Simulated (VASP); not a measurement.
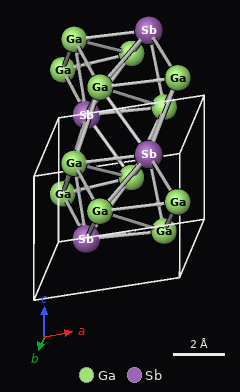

Starting structure of a crystal of Ga₃Sb (a generated structure, set up in P1). Style: ball-and-stick. Shown: the cell of the calculation, repeated 1 × 1 × 2 with one cell outlined, from a free direction.

The run lets cell and atoms move.

All numbers below come from Kohn-Sham DFT of a periodic cell, PBE, VASP PAW PBE potentials, recommended in VASP.

Input file:
```
SYSTEM = Ga3Sb
PREC = Normal ; ENCUT = 520
EDIFF = 1E-5 ; ISMEAR = 0
SIGMA = 0.15 ; LREAL = Auto
LASPH = .TRUE. ; NELM = 80
ALGO = Fast ; ISIF = 3
LWAVE = .FALSE. ; LCHARG = .FALSE.
GGA = PE ; IBRION = 2
NSW = 110 ; EDIFFG = -0.03
ISYM = 0 ; KPAR = 4
```

Run as
```bash
cat potpaw_PBE.64/Ga_d/POTCAR potpaw_PBE.64/Sb/POTCAR > POTCAR
mpirun -np 4 vasp_std > vasp.out
```

The structure:
```xyz
8
Lattice="6.2253 -0.1125 0.0043 -3.2101 5.4610 0.0134 0.0036 0.0152 5.2699" Properties=species:S:1:pos:R:3 pbc="T T T"
Ga   -0.0934    1.9034    4.0523
Ga    1.3100    4.5160    4.2114
Ga   -1.7216    4.7849    4.0619
Ga    3.0618    3.5788    1.3287
Ga    1.4391    0.7934    1.3860
Ga    4.7528    0.7728    1.2881
Sb    3.0593    1.9417    3.9799
Sb   -0.2743    3.6744    1.5235
```

> What does the optimiser find from here?

The energy falls by 0.182 eV per cell of the calculation in 37 geometry steps. Largest force component: 0.51 eV/Å at the start, 0.024 eV/Å at the end. The pressure goes from −0.13 to 0.18 GPa. The atom that moves furthest relative to the cell is a Ga atom (0.16 Å roughly along [2 3 0]). Largest moves by element: Ga 0.16 Å, Sb 0.14 Å. The drawn cell changes as follows: a 6.226 → 6.254 Å (+0.4 %), b 6.335 → 6.228 Å (−1.7 %), c 5.270 → 5.154 Å (−2.2 %), α 89.8° → 90.0°, β 89.9° → 90.2°, γ 121.5° → 119.6°; the volume changes by −1.6 %. Some distances before and after: Ga–Ga 2.918 → 3.206 Å, Ga–Sb 3.355 → 3.153 Å, Ga–Sb 2.896 → 3.097 Å, Ga–Sb 3.388 → 3.204 Å. Bond angles that change, for instance: Sb–Ga–Sb 165.2° → 172.8°, Ga–Ga–Sb 68.5° → 61.1°, Ga–Ga–Sb 122.0° → 116.9°. The space group stays P1 (No. 1).

Step by step:

| step | E − E(0), meV/atom | largest force component, eV/Å | pressure, GPa | volume, Å³/atom |
| --- | --- | --- | --- | --- |
| 0 | 0.00 | 0.5089 | -0.13 | 22.157 |
| 1 | -8.89 | 0.3561 | -0.23 | 22.094 |
| 2 | -13.66 | 0.2324 | -0.14 | 22.005 |
| 3 | -13.76 | 0.2275 | -0.06 | 21.991 |
| 4 | -17.01 | 0.1804 | -0.06 | 21.937 |
| 5 | -18.78 | 0.1450 | 0.04 | 21.887 |
| 6 | -18.66 | 0.0809 | 0.27 | 21.783 |
| 7 | -19.32 | 0.1204 | -0.04 | 21.841 |
| 8 | -20.75 | 0.0784 | 0.29 | 21.785 |
| 9 | -21.11 | 0.0765 | 0.39 | 21.752 |
| 10 | -21.42 | 0.0555 | -0.34 | 22.046 |
| 11 | -21.49 | 0.0603 | -0.08 | 21.941 |
| 13 | -21.49 | 0.0603 | -0.16 | 21.968 |
| 14 | -21.49 | 0.0566 | -0.31 | 21.974 |
| 16 | -21.77 | 0.0612 | 0.00 | 21.795 |
| 17 | -21.77 | 0.0521 | 0.14 | 21.771 |
| 19 | -22.07 | 0.0368 | -0.03 | 21.796 |
| 20 | -22.18 | 0.0343 | 0.18 | 21.814 |
| 21 | -22.27 | 0.0359 | -0.24 | 21.929 |
| 23 | -22.27 | 0.0317 | -0.40 | 21.919 |
| 24 | -22.27 | 0.0538 | -0.05 | 21.908 |
| 26 | -22.27 | 0.0462 | -0.06 | 21.910 |
| 27 | -22.39 | 0.0282 | -0.21 | 21.898 |
| 28 | -22.44 | 0.0315 | -0.05 | 21.892 |
| 30 | -22.53 | 0.0323 | 0.10 | 21.854 |
| 31 | -22.53 | 0.0375 | -0.23 | 21.870 |
| 33 | -22.62 | 0.0333 | 0.23 | 21.835 |
| 34 | -22.62 | 0.0412 | -0.04 | 21.834 |
| 36 | -22.72 | 0.0238 | 0.00 | 21.819 |
| 37 | -22.76 | 0.0240 | 0.18 | 21.810 |

The end point in the same view:

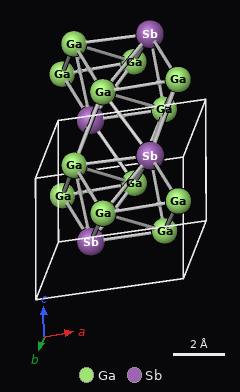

Time and hardware: the PBE cell relaxation behind this (8 atoms in its input) needed 11 min of wall time on 4 MPI ranks of Intel Xeon Platinum 8488C (Sapphire Rapids). The host was shared with other jobs, which can slow a run.

Refining the calculation:

There is a warning in the output of the VASP run above:

```
You have a (more or less) 'small supercell' and for smaller cells
it is recommended to use the reciprocal-space projection scheme!
The real-space optimization is not efficient for small cells and it
is also less accurate ...
Therefore, set LREAL=.FALSE. in the INCAR file.
```

LREAL = Auto evaluates the projectors on a real-space grid. That approximation is meant to save time in large cells, and LREAL = .FALSE. avoids its error.

So the calculation was run again with this line in the INCAR, all else as before:

```
LREAL = .FALSE.
```

The warning no longer appears.

|  | first run | second run |
| --- | --- | --- |
| relaxed volume per atom (Å³) | 21.81 | 21.78 |
| relaxed length of the first cell vector (Å) | 6.254 | 6.253 |
| relaxed length of the second cell vector (Å) | 6.228 | 6.219 |
| relaxed length of the third cell vector (Å) | 5.154 | 5.145 |

Here the values hardly move, which could only be known by checking. The table's cell vectors are those of the input file, which needn't be the axes named or drawn above.

Both runs used VASP 6.6.1, the later one in a build with local bug fixes. The second took 57 min on one core of an Intel Xeon Platinum 8259CL, on a shared host.
